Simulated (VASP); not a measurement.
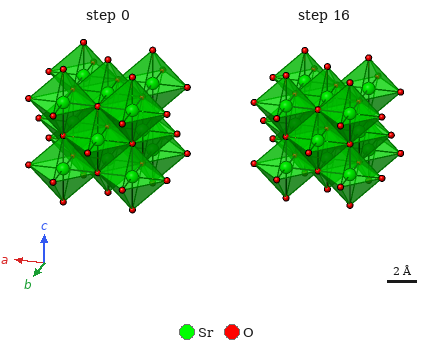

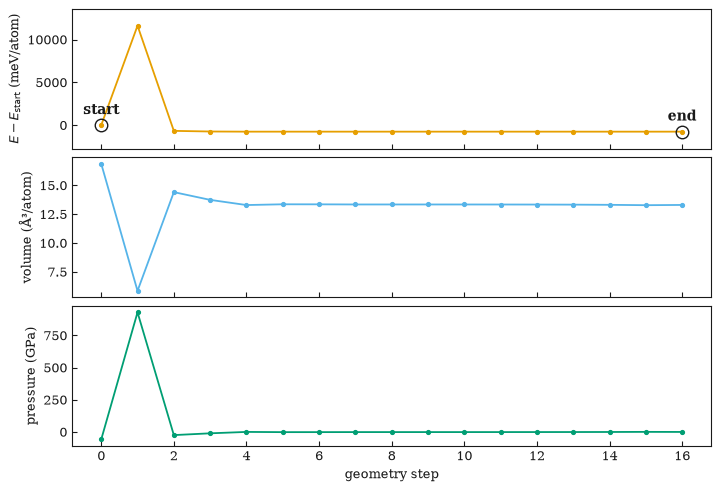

First and last geometry of a relaxation of a crystal of SrO (a generated structure, set up in Fm-3m), with the history of the run. Style: polyhedral. Shown: the conventional cell (4 times the calculation's cell), from a free direction. Lengths and directions refer to the drawn axes.

The run lets cell and atoms move.

The calculation used Kohn-Sham DFT of a periodic cell, PBE, VASP PAW PBE potentials, recommended (VASP).

Input file:
```
SYSTEM = SrO
  PREC = Accurate
  ENCUT = 230
  EDIFF = 1E-6
  ISMEAR = 0
  SIGMA = 0.02
  LREAL = .False.
  LASPH = .True.
  NELM = 120
  ALGO = Fast
  ISIF = 3
  LWAVE = .False.
  LCHARG = .False.
  GGA = PE
  IBRION = 2
  NSW = 60
  EDIFFG = -0.005
```

Launched with:
```bash
cat potpaw_PBE.64/Sr_sv/POTCAR potpaw_PBE.64/O/POTCAR > POTCAR
mpirun -np 1 vasp_std > vasp.out
```

Q: Did the run converge, and what did it change?

A: It converged. The atoms keep their places relative to the cell (all moves are under 0.005 Å). The drawn cell changes as follows: a = b = c 5.130 → 4.739 Å (−7.6 %); the volume changes by −21.2 %. Among the contacts that change: Sr–Sr 3.627 → 3.351 Å, O–Sr 2.565 → 2.369 Å. The space group stays Fm-3m (No. 225). The energy falls by 754 meV per atom in 16 geometry steps. All forces vanish by symmetry, so only the cell relaxes. Pressure: −58.51 GPa at the start and 0.02 GPa at the end. At step 1 the optimiser overshot: the energy rose above the start, and the next steps came back. The volume changes by over a tenth within one run on a fixed set of plane waves, so the end point should be relaxed again from the new cell.

Run time: the PBE cell relaxation behind this (2 atoms in its input) took 98 s (wall time) on one MPI rank of Intel Xeon Platinum 8375C (Ice Lake). The host was shared, so the time is rough.

Follow-up:

There is a fault in the input of the VASP run above. ENCUT = 230 eV lies below the default cutoff (ENMAX) of the O potential. An incomplete basis shows most in the stress, where it acts as a false pressure (Pulay stress), and so also in a relaxed cell. The usual choice for stresses is about 1.3 times the largest ENMAX.

The run was repeated with this line in the INCAR, and nothing else changed:

```
ENCUT = 520
```

|  | first run | second run |
| --- | --- | --- |
| relaxed volume per atom (Å³) | 13.30 | 17.62 |
| relaxed length of the first cell vector (Å) | 3.351 | 3.680 |
| gap on the k mesh (eV) | 2.75 | 3.28 |

With the change the relaxed volume per atom grows by 4.32 Å³ (32 %) and the gap rises by 0.53 eV. As far as this setting goes, the second run's values are the better ones. The other settings and the input cell are as before, and weren't tested. The table's cell vectors are those of the input file, which needn't be the axes named or drawn above.

Both runs used VASP 6.6.1, the later one in a build with local bug fixes that don't change this comparison. The second took 35 s on one core of an Intel Xeon 6975P-C, on a shared host.
